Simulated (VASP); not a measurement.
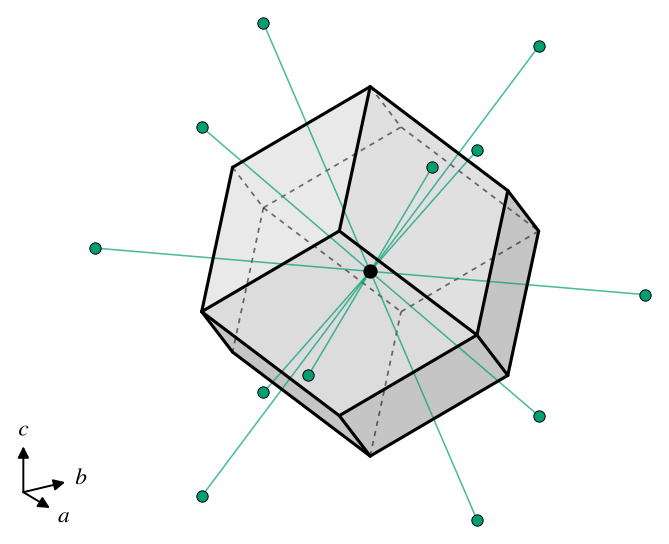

The Wigner–Seitz cell of the crystal's lattice, with lines to the lattice points that define its faces. Crystal: Pt, coordinates from a relaxation with VASP, VASP Kohn-Sham DFT of a periodic cell, PBE, VASP PAW PBE potentials, recommended. All values are computed from the atomic coordinates in the standard setting (tolerance 0.002 Å).

a = 3.854 Å, b = 3.854 Å, c = 3.854 Å, α = 90.00°, β = 90.00°, γ = 90.00°; lattice centring F.

> Which of Fedorov's five parallelohedra is it?

A rhombic dodecahedron: 12 faces (12 with 4 edges), 24 edges, 14 vertices. Its volume is that of the primitive cell, 14.3 Å³.

> Which lattice vectors do the faces bisect?

```
      example  length (Å)  faces  edges of each  area (Å²)
1/2 a + 1/2 b        2.73     12              4        2.6
```

The PBE cell relaxation behind this took 7.8 s of wall time on one MPI rank of Intel Xeon 6975P-C (Granite Rapids). The command was `mpirun -np 1 vasp_std > vasp.out`. The host was shared with other jobs, which can slow a run.

A second look at the settings:

A setting needs another look in the VASP run above. ENCUT = 200 eV lies below the default cutoff (ENMAX) of the Pt potential. An incomplete basis shows most in the stress, where it acts as a false pressure (Pulay stress), and so also in a relaxed cell. The usual choice for stresses is about 1.3 times the largest ENMAX.

So the calculation was run again with this line in the INCAR, and nothing else changed:

```
ENCUT = 300
```

|  | first run | second run |
| --- | --- | --- |
| relaxed volume per atom (Å³) | 14.31 | 15.59 |
| relaxed length of the first cell vector (Å) | 2.725 | 2.804 |

With the change the relaxed volume per atom grows by 1.28 Å³ (8.9 %). As far as this setting goes, the second run's values are the better ones. The other settings and the input cell are as before, and weren't tested. The table's cell vectors are those of the input file, which needn't be the axes named or drawn above.

Both runs used VASP 6.6.1, the later one in a build with local bug fixes that don't change this comparison. The second took 31 s on one core of an Intel Xeon 6975P-C, on a shared host.
